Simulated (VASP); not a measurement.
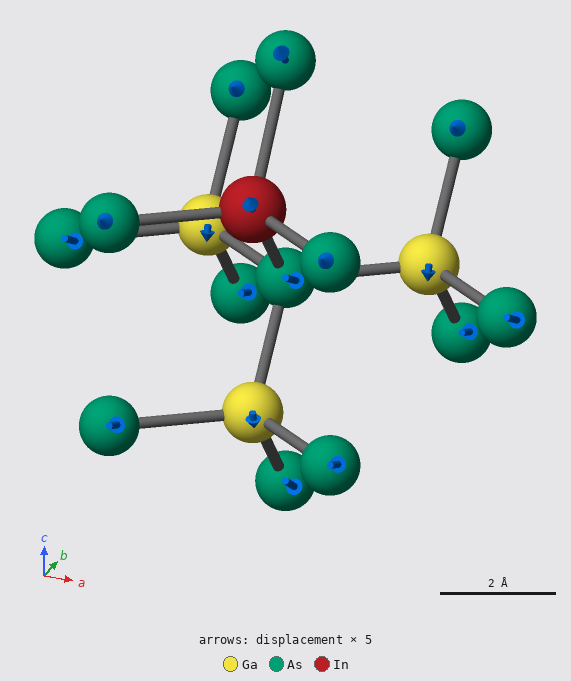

A relaxation of an interface cell of composition InGaAs2. The starting structure is drawn; blue arrows show the displacements (the part carried along by the change of the cell is left out), magnified 5 times.

A ball-and-stick model of the atoms within 4.2 Å of the atom that moves most (axes of the cell of the calculation), seen from a free direction.

The run lets the atoms and part of the cell move.

These are results of Kohn-Sham DFT of a periodic cell, LDA, VASP PAW LDA potentials, recommended (VASP 6.6.1), not measurements.

The input:
```
SYSTEM = InGaAs2
PREC = Accurate
ENCUT = 220
EDIFF = 1E-6
ISMEAR = 0
SIGMA = 0.05
LREAL = .FALSE.
LASPH = .TRUE.
NELM = 80
ALGO = Normal
ISIF = 3
LWAVE = .FALSE.
LCHARG = .FALSE.
GGA = CA
IBRION = 2
NSW = 40
EDIFFG = -0.02
LATTICE_CONSTRAINTS = .FALSE. .FALSE. .TRUE.
KPAR = 2
```

Run as
```bash
cat potpaw_LDA.64/Ga_d/POTCAR potpaw_LDA.64/As/POTCAR potpaw_LDA.64/In_d/POTCAR > POTCAR
mpirun -np 8 vasp_std > vasp.out
```

**Which element moves most?**

Arsenic: up to 0.16 Å, against 0.10 Å for indium.

**Describe the change and its energy.**

After 28 geometry steps the energy has fallen by 1.083 eV per cell of the calculation. The largest force component goes from 1.4 to 0.014 eV/Å. The pressure goes from −8.99 to −4.37 GPa. The largest move relative to the cell is that of an As atom, 0.16 Å roughly along [0 3 −1]. By element the largest moves are As 0.16 Å, In 0.10 Å, Ga 0.07 Å. Cell: a unchanged at 4.192 Å, b unchanged at 5.929 Å, c 16.789 → 15.876 Å (−5.4 %). Volume −5.4 %. Near-neighbour distances that change, for instance: As–In 2.457 → 2.600 Å, As–In 2.684 → 2.581 Å, As–Ga 2.567 → 2.483 Å, As–Ga 2.567 → 2.509 Å. Among the angles between lasting bonds that change: As–Ga–As 105.8° → 98.7°, Ga–As–In 105.8° → 99.1°, As–Ga–As 109.5° → 115.2°.

Cost: the LDA cell relaxation behind this (16 atoms in its input) took 1.9 min of wall time on 8 MPI ranks of Intel Xeon Platinum 8488C (Sapphire Rapids). The host was shared, so the time is rough.

Checking the settings:

A setting needs another look in the VASP run above. ENCUT = 220 eV lies below the default cutoff (ENMAX) of the Ga_d potential. An incomplete basis shows most in the stress, where it acts as a false pressure (Pulay stress), and so also in a relaxed cell. The usual choice for stresses is about 1.3 times the largest ENMAX.

The run was repeated with this line in the INCAR, and nothing else changed:

```
ENCUT = 380
```

|  | first run | second run |
| --- | --- | --- |
| relaxed volume per atom (Å³) | 24.66 | 25.47 |
| relaxed length of the third cell vector (Å) | 15.876 | 16.397 |
| gap on the k mesh (eV) | 0.33 | 0.07 |

With the change the relaxed volume per atom grows by 0.81 Å³ (3.3 %) and the gap falls by 0.26 eV. As far as this setting goes, the second run's values are the better ones. The other settings and the input cell are as before, and weren't tested. The table's cell vectors are those of the input file, which needn't be the axes named or drawn above. Both runs hold part of the cell fixed (LATTICE_CONSTRAINTS).

Both runs used VASP 6.6.1, the later one in a build with local bug fixes that don't change this comparison. The second took 48 min on one core of an Intel Xeon Platinum 8375C, on a shared host.
